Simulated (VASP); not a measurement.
## Geometry relaxation of GeSi₃ (part 1 of 3)

The run: geometry relaxation of GeSi₃ (P6/mmm, 4 atoms in the cell). Method and program: Kohn-Sham DFT of a periodic cell, PBE, VASP PAW PBE potentials, recommended, no spin polarisation (VASP 6.6.1).

The structure was built on a prototype by a generator; it need not be a known phase.

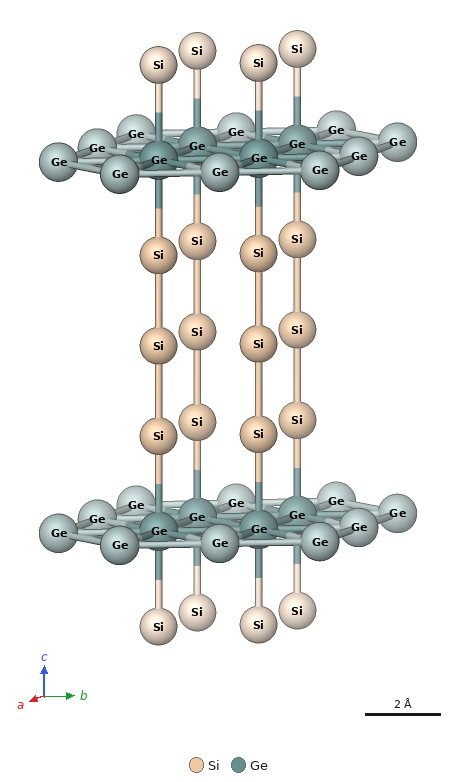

*The input geometry (ball-and-stick view of the cell of the calculation, seen slightly off an axis; neighbours outside the cell are drawn fainter).*

INCAR
```
SYSTEM = Si3Ge
ALGO = Normal
EDIFF = 1E-6
EDIFFG = -0.01
ENCUT = 600
GGA = PE
IBRION = 2
ISIF = 3
ISMEAR = 0
LASPH = .True.
LCHARG = .False.
LREAL = .False.
LWAVE = .False.
NELM = 80
NSW = 40
PREC = Accurate
SIGMA = 0.05
```

KPOINTS
```
k-points
0
Gamma
  11 11 3
  0 0 0
```

POSCAR
```
Si3Ge
1.0
    2.7150000000      0.0000000000      0.0000000000
   -1.3575000000      2.3512600000      0.0000000000
    0.0000000000      0.0000000000     10.1106100000
Si Ge
3 1
Direct
    0.0000000000      0.0000000000      0.5000000000
    0.0000000000      0.0000000000      0.7435600000
    0.0000000000      0.0000000000      0.2564400000
    0.0000000000      0.0000000000      0.0000000000
```

Run on 1 thread of Intel Xeon @ 2.50GHz (Skylake/Cascade Lake), 64 GiB of memory available, shared host.

Command:
```bash
mpirun -np 1 vasp_std > vasp.out
```

OSZICAR
```
N       E                     dE             d eps       ncg     rms          rms(c)
DAV:   1     0.146025232521E+03    0.14603E+03   -0.13649E+04  1158   0.296E+03
DAV:   2    -0.150244801559E+01   -0.14753E+03   -0.14488E+03  1176   0.550E+02
DAV:   3    -0.188636177033E+02   -0.17361E+02   -0.16710E+02  1468   0.116E+02
DAV:   4    -0.194342257670E+02   -0.57061E+00   -0.52583E+00  1431   0.193E+01
DAV:   5    -0.194541059719E+02   -0.19880E-01   -0.18979E-01  1550   0.314E+00    0.485E+00
DAV:   6    -0.194064717454E+02    0.47634E-01   -0.29980E-01  1653   0.452E+00    0.283E+00
DAV:   7    -0.193947920860E+02    0.11680E-01   -0.81258E-02  1628   0.164E+00    0.922E-01
DAV:   8    -0.193924282459E+02    0.23638E-02   -0.20261E-02  1595   0.978E-01    0.262E-01
DAV:   9    -0.193925202771E+02   -0.92031E-04   -0.18575E-03  1510   0.274E-01    0.219E-01
DAV:  10    -0.193925421698E+02   -0.21893E-04   -0.30356E-04  1365   0.202E-01    0.927E-02
DAV:  11    -0.193925347769E+02    0.73929E-05   -0.52702E-05  1516   0.781E-02    0.870E-03
DAV:  12    -0.193925337930E+02    0.98390E-06   -0.37651E-06  1337   0.252E-02
   1 F= -.19392534E+02 E0= -.19391756E+02  d E =-.193925E+02
       N       E                     dE             d eps       ncg     rms          rms(c)
DAV:   1    -0.195266804325E+02   -0.13415E+00   -0.25977E+00  1276   0.148E+01    0.181E+00
DAV:   2    -0.194400254222E+02    0.86655E-01   -0.19895E-01  1543   0.426E+00    0.109E+00
DAV:   3    -0.194055389780E+02    0.34486E-01   -0.62003E-02  1351   0.208E+00    0.387E-01
DAV:   4    -0.194027089368E+02    0.28300E-02   -0.13500E-02  1690   0.110E+00    0.100E-01
DAV:   5    -0.194026362381E+02    0.72699E-04   -0.12338E-03  1429   0.343E-01    0.605E-02
DAV:   6    -0.194026163245E+02    0.19914E-04   -0.83683E-05  1446   0.109E-01    0.144E-02
DAV:   7    -0.194026152686E+02    0.10558E-05   -0.86133E-06  1500   0.283E-02    0.465E-03
DAV:   8    -0.194026150936E+02    0.17509E-06   -0.12291E-06   842   0.105E-02
   2 F= -.19402615E+02 E0= -.19400846E+02  d E =-.100813E-01
       N       E                     dE             d eps       ncg     rms          rms(c)
DAV:   1    -0.194225502701E+02   -0.19935E-01   -0.32888E-01  1269   0.507E+00    0.649E-01
DAV:   2    -0.194112625711E+02    0.11288E-01   -0.28645E-02  1751   0.184E+00    0.390E-01
DAV:   3    -0.194072888010E+02    0.39738E-02   -0.67777E-03  1382   0.841E-01    0.169E-01
DAV:   4    -0.194066371283E+02    0.65167E-03   -0.20953E-03  1570   0.536E-01    0.336E-02
DAV:   5    -0.194066409574E+02   -0.38291E-05   -0.21755E-04  1404   0.115E-01    0.195E-02
DAV:   6    -0.194066399821E+02    0.97536E-06   -0.11529E-05  1473   0.346E-02    0.800E-03
DAV:   7    -0.194066403217E+02   -0.33967E-06   -0.11382E-06   838   0.151E-02
   3 F= -.19406640E+02 E0= -.19405800E+02  d E =-.141065E-01
       N       E                     dE             d eps       ncg     rms          rms(c)
DAV:   1    -0.194066687637E+02   -0.28782E-04   -0.43389E-04  1356   0.186E-01    0.238E-02
DAV:   2    -0.194066538292E+02    0.14934E-04   -0.33326E-05  1733   0.656E-02    0.141E-02
DAV:   3    -0.194066483151E+02    0.55141E-05   -0.97257E-06  1378   0.331E-02    0.554E-03
DAV:   4    -0.194066477378E+02    0.57732E-06   -0.21395E-06   851   0.174E-02
   4 F= -.19406648E+02 E0= -.19405832E+02  d E =-.141139E-01
       N       E                     dE             d eps       ncg     rms          rms(c)
DAV:   1    -0.194066637362E+02   -0.15421E-04   -0.39919E-04  1361   0.179E-01    0.229E-02
DAV:   2    -0.194066500499E+02    0.13686E-04   -0.30252E-05  1732   0.632E-02    0.136E-02
DAV:   3    -0.194066450573E+02    0.49926E-05   -0.88331E-06  1367   0.318E-02    0.542E-03
DAV:   4    -0.194066445164E+02    0.54091E-06   -0.18847E-06   781   0.169E-02
   5 F= -.19406645E+02 E0= -.19405852E+02  d E =-.141107E-01
       N       E                     dE             d eps       ncg     rms          rms(c)
DAV:   1    -0.194066691057E+02   -0.24048E-04   -0.37571E-04  1238   0.226E-01    0.160E-02
DAV:   2    -0.194066657302E+02    0.33756E-05   -0.21349E-05  1434   0.626E-02    0.841E-03
DAV:   3    -0.194066639944E+02    0.17358E-05   -0.28886E-06  1090   0.285E-02    0.258E-03
DAV:   4    -0.194066639071E+02    0.87241E-07   -0.45039E-07   641   0.629E-03
   6 F= -.19406664E+02 E0= -.19405878E+02  d E =-.193907E-04
```

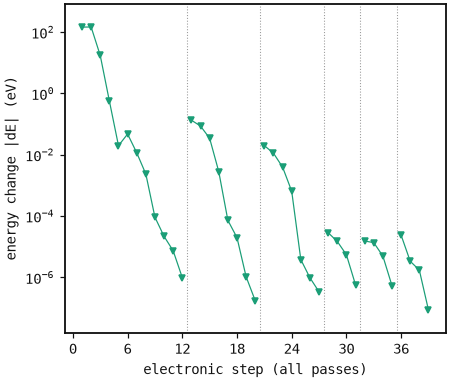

*Convergence of the self-consistent field: energy change |dE| against the electronic step. Each stretch between dotted lines is the SCF of one geometry step of a relaxation.*

The 6 ionic steps take 4 to 12 electronic steps each. The density is held fixed in the first few steps, and dE rises again when its update begins.

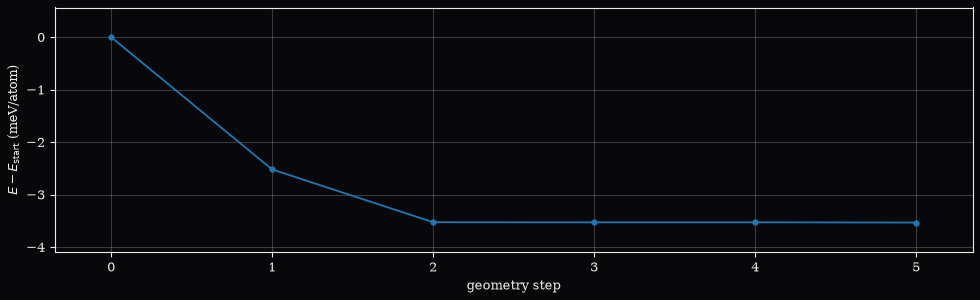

*Progress of the relaxation, step by step (steps are counted from 0).*

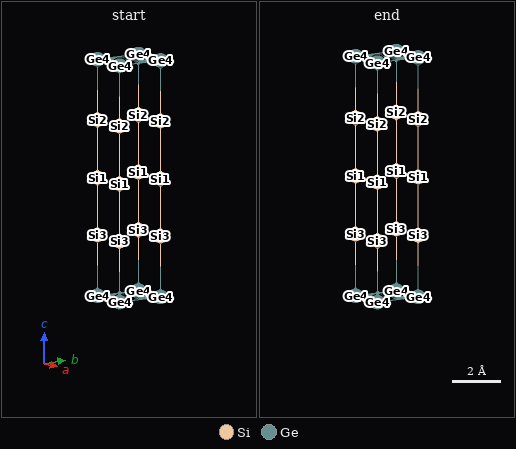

*Before (left) and after (right) the relaxation, at one scale (ball-and-stick view of the cell of the calculation, seen slightly off an axis).*

No atom moves by more than 0.005 Å relative to the cell. The drawn cell changes as follows: a = b 2.715 → 2.703 Å (−0.5 %), c 10.111 → 10.240 Å (+1.3 %); the volume changes by +0.4 %. Among the contacts that change: Si2–Ge4 2.593 → 2.626 Å, Si1–Si2 2.463 → 2.494 Å, Ge4–Ge4 2.715 → 2.703 Å. The space group stays P6/mmm (No. 191). After 5 geometry steps the energy has fallen by 3.5 meV per atom. (Atoms are counted from 1 in the order of the input.)

Parts of OUTCAR
```
SYSTEM = Si3Ge
   EDIFF = 1E-6
   EDIFFG = -0.01
   ENCUT = 600
   GGA = PE
   IBRION = 2
   ISIF = 3
   ISMEAR = 0
   LASPH = .True.
   LREAL = .False.
   NELM = 80
   NSW = 40
   PREC = Accurate

 ion  position               nearest neighbor table
   1  0.000  0.000  0.500-   2 2.46   3 2.46
   2  0.000  0.000  0.744-   1 2.46   4 2.59
   3  0.000  0.000  0.256-   1 2.46   4 2.59
   4  0.000  0.000  0.000-   2 2.59   3 2.59

  LATTYP: Found a hexagonal cell.
 ALAT       =     2.7150000000
 C/A-ratio  =     3.7239815838

  Lattice vectors:

 A1 = (   2.7150000000,   0.0000000000,   0.0000000000)
 A2 = (  -1.3575000000,   2.3512600000,   0.0000000000)
 A3 = (   0.0000000000,   0.0000000000,  10.1106100000)

Analysis of symmetry for initial positions (statically):
=====================================================================
 Subroutine PRICEL returns:
 Original cell was already a primitive cell.

 Routine SETGRP: Setting up the symmetry group for a
 hexagonal supercell.

 Subroutine GETGRP returns: Found 24 space group operations
 (whereof 24 operations were pure point group operations)
 out of a pool of 24 trial point group operations.

The static configuration has the point symmetry D_6h.

Analysis of symmetry for dynamics (positions and initial velocities):
=====================================================================
 Subroutine PRICEL returns:
 Original cell was already a primitive cell.

 Routine SETGRP: Setting up the symmetry group for a
 hexagonal supercell.

 Subroutine GETGRP returns: Found 24 space group operations
 (whereof 24 operations were pure point group operations)
 out of a pool of 24 trial point group operations.

The dynamic configuration has the point symmetry D_6h.

 Subroutine INISYM returns: Found 24 space group operations
 (whereof 24 operations are pure point group operations),
 and found     1 'primitive' translations

----------------------------------------------------------------------------------------

                                     Primitive cell

  volume of cell :      64.5428

  direct lattice vectors                    reciprocal lattice vectors
     2.715000000  0.000000000  0.000000000     0.368324125  0.212651940  0.000000000
    -1.357500000  2.351260000  0.000000000     0.000000000  0.425303880  0.000000000
     0.000000000  0.000000000 10.110610000     0.000000000  0.000000000  0.098906001

  length of vectors
     2.715000000  2.715000891 10.110610000     0.425304019  0.425303880  0.098906001

  position of ions in fractional coordinates (direct lattice)
     0.000000000  0.000000000  0.500000000
     0.000000000  0.000000000  0.743560000
     0.000000000  0.000000000  0.256440000
     0.000000000  0.000000000  0.000000000

  ion indices of the primitive-cell ions
   primitive index   ion index
                 1           1
                 2           2
                 3           3
                 4           4

----------------------------------------------------------------------------------------

 KPOINTS: k-points

Automatic generation of k-mesh.
 Grid dimensions read from file:
 generate k-points for:   11   11    3

 Generating k-lattice:

  Cartesian coordinates                     Fractional coordinates (reciprocal lattice)
     0.033484011  0.019331995  0.000000000     0.090909091 -0.000000000  0.000000000
     0.000000000  0.038663989  0.000000000     0.000000000  0.090909091  0.000000000
     0.000000000  0.000000000  0.032968667     0.000000000  0.000000000  0.333333333

  Length of vectors
     0.038664002  0.038663989  0.032968667

  Shift w.r.t. Gamma in fractional coordinates (k-lattice)
     0.000000000  0.000000000  0.000000000

 Subroutine IBZKPT returns following result:
 ===========================================

 Found     32 irreducible k-points:

 Following reciprocal coordinates:
            Coordinates               Weight
  0.000000  0.000000  0.000000      1.000000
  0.090909 -0.000000  0.000000      6.000000
  0.181818  0.000000  0.000000      6.000000
  0.272727 -0.000000  0.000000      6.000000
  0.363636  0.000000  0.000000      6.000000
  0.454545  0.000000  0.000000      6.000000
  0.090909  0.090909  0.000000      6.000000
  0.181818  0.090909  0.000000     12.000000
  0.272727  0.090909  0.000000     12.000000
  0.363636  0.090909  0.000000     12.000000
  0.454545  0.090909  0.000000      6.000000
  0.181818  0.181818  0.000000      6.000000
  0.272727  0.181818  0.000000     12.000000
  0.363636  0.181818  0.000000     12.000000
  0.272727  0.272727  0.000000      6.000000
  0.363636  0.272727  0.000000      6.000000
  0.000000  0.000000  0.333333      2.000000
  0.090909 -0.000000  0.333333     12.000000
  0.181818  0.000000  0.333333     12.000000
  0.272727 -0.000000  0.333333     12.000000
  0.363636  0.000000  0.333333     12.000000
  0.454545  0.000000  0.333333     12.000000
  0.090909  0.090909  0.333333     12.000000
  0.181818  0.090909  0.333333     24.000000
 [... further k-points ...]
```

(Continued in part 2 of 3.)

The PBE cell relaxation behind this (4 atoms in its input) took 1.7 min on one MPI rank of Intel Xeon Platinum 8259CL (Skylake/Cascade Lake). The machine was shared with other jobs, which can slow a run.

Follow-up:

The output of the VASP run above holds a warning:

```
Your highest band is occupied at some k-points! Unless you are
performing a calculation for an insulator or semiconductor, without
unoccupied bands, you have included TOO FEW BANDS!! Please increase
the parameter NBANDS in file INCAR to ensure that the highest band
is unoccupied at all k-points. It is always recommended to include
a few unoccupied bands to accelerate the convergence of
molecular-dynamics runs (even for insulators or semiconductors),
since the presence of unoccupied bands improves wavefunction
prediction and helps to suppress 'band-crossings'.
```

With 17 bands the highest one wasn't always empty. A run without an empty band can't tell whether further states should be occupied, and if they should, its results are off.

The run was repeated with this line in the INCAR, and nothing else changed:

```
NBANDS = 24
```

The warning no longer appears.

|  | first run | second run |
| --- | --- | --- |
| energy per atom, σ → 0 (eV) | -4.8515 | -4.8515 |
| relaxed length of the first cell vector (Å) | 2.703 | 2.702 |
| relaxed length of the third cell vector (Å) | 10.240 | 10.242 |

Here the values hardly move, which could only be known by checking. The table's cell vectors are those of the input file, which needn't be the axes named or drawn above.

Both runs used VASP 6.6.1, the later one in a build with local bug fixes. The second took 74 s on one core of an Intel Xeon 6975P-C, on a shared host.
